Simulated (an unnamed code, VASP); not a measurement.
# Cross-check of CsSnBr3 between VASP and the unnamed code

Aim: how closely do two programs agree when they are given the same cell, functional and k mesh?

Method: plane waves, with VASP 6.6.1 beside it; G0W0 gap at PBE, in the unnamed code.

### Step 1. The structure

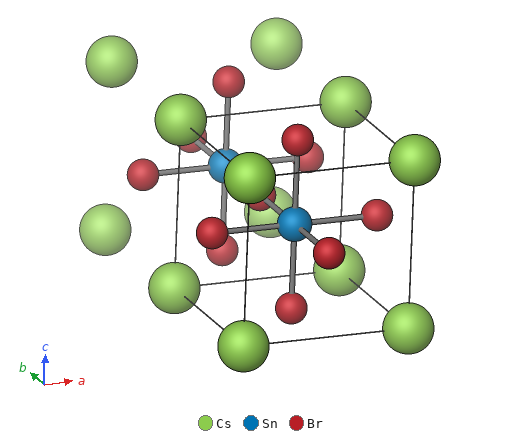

The starting structure, seen slightly off an axis (caesium green, tin blue, bromine red). 1×2×1 cells are drawn. Some periodic images of atoms are drawn too.

Coordinates:

```xyz
5
Lattice="5.8390 0.0000 0.0000 0.0000 5.8390 0.0000 0.0000 0.0000 5.8390" Properties=species:S:1:pos:R:3 pbc="T T T"
Cs    0.0000    0.0000    0.0000
Sn    2.9195    2.9195    2.9195
Br    2.9195    0.0000    2.9195
Br    2.9195    2.9195    0.0000
Br    0.0000    2.9195    2.9195
```

### Step 2. VASP: G0W0 gap, PBE

Quasiparticle shifts depend on high empty states and on the cores, so they are the hardest test of two PAW sets.

Lines of VASP's logs that name or quote its potential files are left out.

Input file INCAR:

```
SYSTEM = CsSnBr3
PREC = Accurate
ENCUT = 300
ISMEAR = 0
SIGMA = 0.01
LREAL = .FALSE.
GGA = PE
NBANDS = 1008
ALGO = EVGW0
NELMGW = 1
ENCUTGW = 170
NOMEGA = 48
PRECFOCK = Fast
NBANDSGW = 32
LWAVE = .FALSE.
LCHARG = .FALSE.
```

Input file POSCAR:

```
CsSnBr3
1.0
    5.8390056100      0.0000000000      0.0000000000
    0.0000000000      5.8390056100      0.0000000000
    0.0000000000      0.0000000000      5.8390056100
Cs Sn Br
1 1 3
Direct
    0.0000000000      0.0000000000      0.0000000000
    0.5000000000      0.5000000000      0.5000000000
    0.5000000000      0.0000000000      0.5000000000
    0.5000000000      0.5000000000      0.0000000000
    0.0000000000      0.5000000000      0.5000000000
```

Input file KPOINTS:

```
Automatic mesh
0
Gamma
4 4 4
0 0 0
```

PAW data sets: Cs_sv_GW, Sn_d_GW and Br_GW (PBE family, release 64).

Started as:

```console
$ mpirun -np 8 vasp_std
```

Numbers of over 12 decimals in the logs are rounded to 6 here.

What it wrote:

```text
[banner, memory and clock lines left out]
running    8 mpi-ranks, on    1 nodes
 distrk:  each k-point on    8 cores,    1 groups
 distr:  one band on    1 cores,    8 groups

 POSCAR found type information on POSCAR CsSnBr
 POSCAR found :  3 types and       5 ions
|                                                                             |
|           W    W    AA    RRRRR   N    N  II  N    N   GGGG   !!!           |
|           W    W   A  A   R    R  NN   N  II  NN   N  G    G  !!!           |
|           W    W  A    A  R    R  N N  N  II  N N  N  G       !!!           |
|           W WW W  AAAAAA  RRRRR   N  N N  II  N  N N  G  GGG   !            |
|           WW  WW  A    A  R   R   N   NN  II  N   NN  G    G                |
|           W    W  A    A  R    R  N    N  II  N    N   GGGG   !!!           |
|                                                                             |
|     For optimal performance we recommend to set                             |
|       NCORE = 2 up to number-of-cores-per-socket                            |
|     NCORE specifies how many cores store one orbital (NPAR=cpu/NCORE).      |
|     This setting can greatly improve the performance of VASP for DFT.       |
|     The default, NCORE=1 might be grossly inefficient on modern             |
|     multi-core architectures or massively parallel machines. Do your [...]  |
|     Unfortunately you need to use the default for GW and RPA                |
|     calculations (for HF NCORE is supported but not extensively tested      |
|     yet).                                                                   |
|                                                                             |

|                                                                             |
|           W    W    AA    RRRRR   N    N  II  N    N   GGGG   !!!           |
|           W    W   A  A   R    R  NN   N  II  NN   N  G    G  !!!           |
|           W    W  A    A  R    R  N N  N  II  N N  N  G       !!!           |
|           W WW W  AAAAAA  RRRRR   N  N N  II  N  N N  G  GGG   !            |
|           WW  WW  A    A  R   R   N   NN  II  N   NN  G    G                |
|           W    W  A    A  R    R  N    N  II  N    N   GGGG   !!!           |
|                                                                             |
|     The default for ENCUTGWSOFT is different in this version of VASP.       |
|     please manually set ENCUTGWSOFT =170 in the INCAR file.                 |
|                                                                             |

 LDA part: xc-table for (Slater+PW92), standard interpolation
 found WAVECAR, reading the header
 POSCAR, INCAR and KPOINTS ok, starting setup
 FFT: planning ... GRIDC
 FFT: planning ... GRID_SOFT
 FFT: planning ... GRID
 reading WAVECAR
 the WAVECAR file was read successfully
 initial charge from wavefunction

 The Fermi energy was updated, please check that it is located mid-gap
 values below the HOMO (VB) or above the LUMO (CB) will cause erroneous energies
 E-fermi :   2.4027

 calculate exact exchange contribution
 the WAVEDER file was read successfully
|                                                                             |
|           W    W    AA    RRRRR   N    N  II  N    N   GGGG   !!!           |
|           W    W   A  A   R    R  NN   N  II  NN   N  G    G  !!!           |
|           W    W  A    A  R    R  N N  N  II  N N  N  G       !!!           |
|           W WW W  AAAAAA  RRRRR   N  N N  II  N  N N  G  GGG   !            |
|           WW  WW  A    A  R   R   N   NN  II  N   NN  G    G                |
|           W    W  A    A  R    R  N    N  II  N    N   GGGG   !!!           |
|                                                                             |
|     Automatic setting of frequency mesh for GW failed. Frequency mesh       |
|     properly not suitable for determining QP energies. Consider             |
|     increasing number of kpoints.                                           |
|                                                                             |

energies w=
    0.000    0.000    0.337    0.000    0.673    0.000    1.006    0.000
    1.334    0.000    1.659    0.000    1.977    0.000    2.290    0.000
    2.597    0.000    2.898    0.000    3.194    0.000    3.485    0.000
    3.772    0.000    4.055    0.000    4.336    0.000    4.616    0.000
    4.896    0.000    5.177    0.000    5.460    0.000    5.747    0.000
    6.038    0.000    6.337    0.000    6.644    0.000    6.963    0.000
    7.295    0.000    7.642    0.000    8.010    0.000    8.400    0.000
    8.817    0.000    9.268    0.000    9.759    0.000   10.297    0.000
   10.894    0.000   11.563    0.000   12.320    0.000   13.189    0.000
   14.200    0.000   15.394    0.000   16.830    0.000   18.594    0.000
   20.817    0.000   23.705    0.000   27.610    0.000   33.176    0.000
   41.730    0.000   56.507    0.000   88.031    0.000  200.994    0.000
 responsefunction array rank=    1024
 LDA part: xc-table for (Slater+PW92), standard interpolation

 allocating   6 responsefunctions rank=  1024
 shmem allocating  48 responsefunctions rank=  1024
 response function shared by NCSHMEM nodes    1
 Doing            6  frequencies on each core in blocks of           48
NQ=   1    0.0000    0.0000    0.0000,
|.........|.........|.........|.........|.........|.........|.........|.........
 performed       3421000 updates of chi_q(r,r)
 total number of BLAS operations      28535.33 Gflops
NQ=   2    0.2500    0.0000    0.0000,
|.........|.........|.........|.........|.........|.........|.........|.........
 performed       8907000 updates of chi_q(r,r)
 total number of BLAS operations      71724.56 Gflops
NQ=   3    0.5000    0.0000    0.0000,
|.........|.........|.........|.........|.........|.........|.........|.........
 performed      13296000 updates of chi_q(r,r)
 total number of BLAS operations     108258.21 Gflops
NQ=   4    0.2500    0.2500    0.0000,
|.........|.........|.........|.........|.........|.........|.........|.........
 performed      19685000 updates of chi_q(r,r)
 total number of BLAS operations     158862.34 Gflops
NQ=   5    0.5000    0.2500    0.0000,
|.........|.........|.........|.........|.........|.........|.........|.........
 performed      26074000 updates of chi_q(r,r)
 total number of BLAS operations     209161.77 Gflops
NQ=   6    0.5000    0.5000    0.0000,
|.........|.........|.........|.........|.........|.........|.........|.........
 performed      30398000 updates of chi_q(r,r)
 total number of BLAS operations     245441.36 Gflops
NQ=   7    0.2500    0.2500    0.2500,
|.........|.........|.........|.........|.........|.........|.........|.........
 performed      35497000 updates of chi_q(r,r)
 total number of BLAS operations     286478.54 Gflops
NQ=   8    0.5000    0.2500    0.2500,
|.........|.........|.........|.........|.........|.........|.........|.........
 performed      41499000 updates of chi_q(r,r)
 total number of BLAS operations     335461.10 Gflops
NQ=   9    0.5000    0.5000    0.2500,
|.........|.........|.........|.........|.........|.........|.........|.........
 performed      46856000 updates of chi_q(r,r)
 total number of BLAS operations     378661.08 Gflops
NQ=  10    0.5000    0.5000    0.5000,
|.........|.........|.........|.........|.........|.........|.........|.........
 performed      50277000 updates of chi_q(r,r)
 total number of BLAS operations     404310.77 Gflops
 resolving degeneracies of screened two electron integrals

 calculate QP shifts <psi_nk| G(iteration)W_0 |psi_nk>: iteration 1
 entering main loop
```

From OUTCAR (step 2):

```text
ion  position               nearest neighbor table
   1  0.000  0.000  0.000-
   2  0.500  0.500  0.500-   3 2.92   4 2.92   5 2.92   4 2.92   3 2.92   5 2.92
   3  0.500  0.000  0.500-   2 2.92   2 2.92
   4  0.500  0.500  0.000-   2 2.92   2 2.92
   5  0.000  0.500  0.500-   2 2.92   2 2.92

  LATTYP: Found a simple cubic cell.
 ALAT       =     5.8390056100

 Subroutine GETGRP returns: Found 48 space group operations
 (whereof 48 operations were pure point group operations)

The static configuration has the point symmetry O_h .

 Found     10 irreducible k-points:

   k-points           NKPTS =     10   k-points in BZ     NKDIM =     64   number of bands    NBANDS=   1008

   dimension x,y,z NGX =    36 NGY =   36 NGZ =   36
   dimension x,y,z NGXF=    72 NGYF=   72 NGZF=   72

   ENCUT  =  300.0 eV  22.05 Ry    4.70 a.u.   8.25  8.25  8.25*2*pi/ulx,y,z

   NELECT =      44.0000    total number of electrons

  energy-cutoff  :      300.00
  volume of cell :      199.07
      direct lattice vectors                 reciprocal lattice vectors
     5.839005610  0.000000000  0.000000000     0.171262038  0.000000000  0.000000000
     0.000000000  5.839005610  0.000000000     0.000000000  0.171262038  0.000000000
     0.000000000  0.000000000  5.839005610     0.000000000  0.000000000  0.171262038

 k-points in reciprocal lattice and weights: Automatic mesh
   0.00000000  0.00000000  0.00000000       0.016
   0.25000000  0.00000000  0.00000000       0.094
   0.50000000  0.00000000  0.00000000       0.047
   0.25000000  0.25000000  0.00000000       0.188
   0.50000000  0.25000000  0.00000000       0.188
   0.50000000  0.50000000  0.00000000       0.047
   0.25000000  0.25000000  0.25000000       0.125
   0.50000000  0.25000000  0.25000000       0.188
   0.50000000  0.50000000  0.25000000       0.094
   0.50000000  0.50000000  0.50000000       0.016

 E-fermi :   2.4027

 QP shifts <psi_nk| G(iteration)W_0 |psi_nk>: iteration 1
 for sc-GW calculations column KS-energies equals QP-energies in previous step
 and V_xc(KS)=  KS-energies - (<T + V_ion + V_H > + <T+V_H+V_ion>^1  + <V_x>^1)
 k-point   1 :       0.0000    0.0000    0.0000
  band No.  KS-energies  QP-energies   sigma(KS)   V_xc(KS)     V^pw_x(r,r')   Z            occupation Imag(sigma)
    ...
     19      -0.8356      -2.0986     -14.0049     -12.2190     -16.2130       0.7072       2.0000       0.0600
     20      -0.7056      -1.9026     -14.1988     -12.5104     -16.3058       0.7090       2.0000       0.0499
     21      -0.7056      -1.9026     -14.1988     -12.5104     -16.3058       0.7090       2.0000       0.0499
     22      -0.7056      -1.9026     -14.1988     -12.5104     -16.3058       0.7090       2.0000       0.0499
     23       4.4032       4.5186      -6.0182      -6.1622      -2.6306       0.8018       0.0000      -0.1848
     24       5.4480       5.6997      -6.0369      -6.3511      -2.7000       0.8009       0.0000      -0.1846
     25       5.4480       5.6997      -6.0369      -6.3511      -2.7000       0.8009       0.0000      -0.1846
     26       6.0986       6.4207      -6.9020      -7.3114      -3.3146       0.7868       0.0000      -0.1991
    ...

 k-point   2 :       0.2500    0.0000    0.0000
  band No.  KS-energies  QP-energies   sigma(KS)   V_xc(KS)     V^pw_x(r,r')   Z            occupation Imag(sigma)
    ...
     19      -0.9043      -2.1678     -13.8348     -12.0482     -16.0440       0.7072       2.0000       0.0616
     20      -0.7715      -1.9832     -14.0969     -12.3866     -16.2324       0.7084       2.0000       0.0537
     21      -0.7715      -1.9832     -14.0969     -12.3866     -16.2324       0.7084       2.0000       0.0537
     22      -0.6018      -1.6768     -13.9453     -12.4420     -15.6975       0.7151       2.0000       0.0467
     23       4.9730       5.1218      -6.8783      -7.0670      -3.3816       0.7888       0.0000      -0.1994
     24       5.3725       5.5735     -10.3695     -10.6422      -6.1989       0.7371       0.0000      -0.3230
     25       5.8349       6.1007      -6.2248      -6.5589      -2.8127       0.7955       0.0000      -0.1923
     26       5.9016       6.2076      -6.3752      -6.7600      -2.9810       0.7952       0.0000      -0.1871
    ...

 k-point   3 :       0.5000    0.0000    0.0000
  band No.  KS-energies  QP-energies   sigma(KS)   V_xc(KS)     V^pw_x(r,r')   Z            occupation Imag(sigma)
    ...
     19      -0.9696      -2.2316     -13.6825     -11.8948     -15.8954       0.7059       2.0000       0.0634
     20      -0.8220      -2.0457     -13.9971     -12.2681     -16.1576       0.7078       2.0000       0.0582
     21      -0.8220      -2.0457     -13.9971     -12.2681     -16.1576       0.7078       2.0000       0.0582
     22       0.1688      -0.6957     -14.0466     -12.8616     -15.0520       0.7296       2.0000       0.0240
     23       3.6345       3.7809     -10.3389     -10.5339      -6.6346       0.7508       0.0000      -0.2838
     24       5.8404       6.1033      -6.7817      -7.1143      -3.2799       0.7902       0.0000      -0.1889
     25       6.4652       6.5464      -6.3144      -6.4175      -2.7330       0.7876       0.0000      -0.2174
     26       6.4919       6.8915      -6.8373      -7.3433      -3.3639       0.7897       0.0000      -0.1918
    ...

 k-point   4 :       0.2500    0.2500    0.0000
  band No.  KS-energies  QP-energies   sigma(KS)   V_xc(KS)     V^pw_x(r,r')   Z            occupation Imag(sigma)
    ...
     19      -0.8754      -2.1022     -13.9599     -12.2265     -16.1252       0.7077       2.0000       0.0566
     20      -0.8329      -2.0577     -14.0134     -12.2849     -16.1624       0.7086       2.0000       0.0554
     21      -0.6005      -1.8201     -14.2261     -12.5095     -16.3315       0.7105       2.0000       0.0517
     22      -0.4058      -1.3879     -13.7136     -12.3518     -15.1066       0.7212       2.0000       0.0357
     23       5.0042       5.1988     -10.7443     -11.0092      -6.6469       0.7348       0.0000      -0.3185
     24       5.1158       5.2881      -9.7111      -9.9410      -5.7726       0.7494       0.0000      -0.2773
     25       5.5764       5.7739      -7.3750      -7.6288      -3.7178       0.7783       0.0000      -0.2207
     26       6.1661       6.5096      -6.6268      -7.0615      -3.1273       0.7902       0.0000      -0.1992
    ...

[... 4 further parts left out ...]
```

### Going back to the frequency grid

The log of VASP's run of step 2 flags a fault:

```text
 -----------------------------------------------------------------------------
|                                                                             |
|           W    W    AA    RRRRR   N    N  II  N    N   GGGG   !!!           |
|           W    W   A  A   R    R  NN   N  II  NN   N  G    G  !!!           |
|           W    W  A    A  R    R  N N  N  II  N N  N  G       !!!           |
|           W WW W  AAAAAA  RRRRR   N  N N  II  N  N N  G  GGG   !            |
|           WW  WW  A    A  R   R   N   NN  II  N   NN  G    G                |
|           W    W  A    A  R    R  N    N  II  N    N   GGGG   !!!           |
|                                                                             |
|     Automatic setting of frequency mesh for GW failed. Frequency mesh       |
|     properly not suitable for determining QP energies. Consider             |
|     increasing number of kpoints.                                           |
|                                                                             |
 -----------------------------------------------------------------------------
```

NOMEGA = 48 has to cover frequencies up to 201 eV, and near 10 eV its points are 0.54 eV apart. Its first step, 0.34 eV, is too large beside a starting gap of 0.50 eV. The warning suggests more k points, but the grid itself can be refined on the same mesh. Unless CSHIFT is set, fewer frequencies also mean a wider broadening of the response, and a wide broadening shifts the quasiparticle levels.

The cure is more frequencies, with the end of the grid's dense part (OMEGAMAX) set by hand. CSHIFT is fixed as well, or the broadening would change with every grid. After a fresh ground state and empty bands, the GW step runs with these changes:

```diff
-NOMEGA = 48
+NOMEGA = 384
+MAXMEM = 1400
+OMEGAMAX = 30
+CSHIFT = 0.2
```

MAXMEM only caps each rank's memory. All runs of the test:

| run | NOMEGA | OMEGAMAX (eV) | CSHIFT (eV) | spacing near 10 eV (eV) | grid warning | gap (eV) |
| --- | --- | --- | --- | --- | --- | --- |
| first run | 48 | default | default | 0.54 | yes | 1.260 |
| the same again | 48 | default | default | 0.54 | yes | 1.260 |
| test | 192 | 30 | 0.4 | 0.18 | no | 1.231 |
| test | 192 | 30 | 0.2 | 0.18 | no | 1.169 |
| rerun | 384 | 30 | 0.2 | 0.15 | no | 1.163 |
| test | 384 | 30 | 0.1 | 0.15 | no | 1.134 |

Doubling the grid from 192 to 384 points moves the gap by 5 meV, and the warning is gone. By the logs the larger grid is hardly any finer near 10 eV, so it doesn't test the spacing there. Halving the broadening from 0.4 to 0.2 eV moves it by 62 meV, and halving it again by 29 meV. So the frequency integration is still uncertain by about 0.07 eV. Differences are taken before rounding. The first run was on 8 MPI ranks of AMD EPYC 7R43 (Zen 3), shared host. The new runs used another build of VASP 6.6.1, on 28 MPI ranks of AMD EPYC (Zen 4) in a virtual machine, shared host.

The quasiparticle gap on this mesh is 1.16 eV, not 1.26 eV: the first grid put it 0.10 eV (8 %) too high. Any other number that rests on VASP's first quasiparticle levels is still that of the coarse grid. The reruns keep the bands, response cutoff and k mesh of the first, so they say nothing about convergence in those.

(Part 1 of 2 ends here.)

[Lines on the potential files, build, host, timing and source positions are cut from VASP's logs without a mark.]

[Logs are printed without paths, hosts, clocks, repeated set-up lines and the standing remarks that a program may print on its own settings, such as how far it seeks lower states.]

[Hosts, paths, dates, database ids (printed as entryN), source tags and the programs' standing remarks are cut or masked in the printed files.]
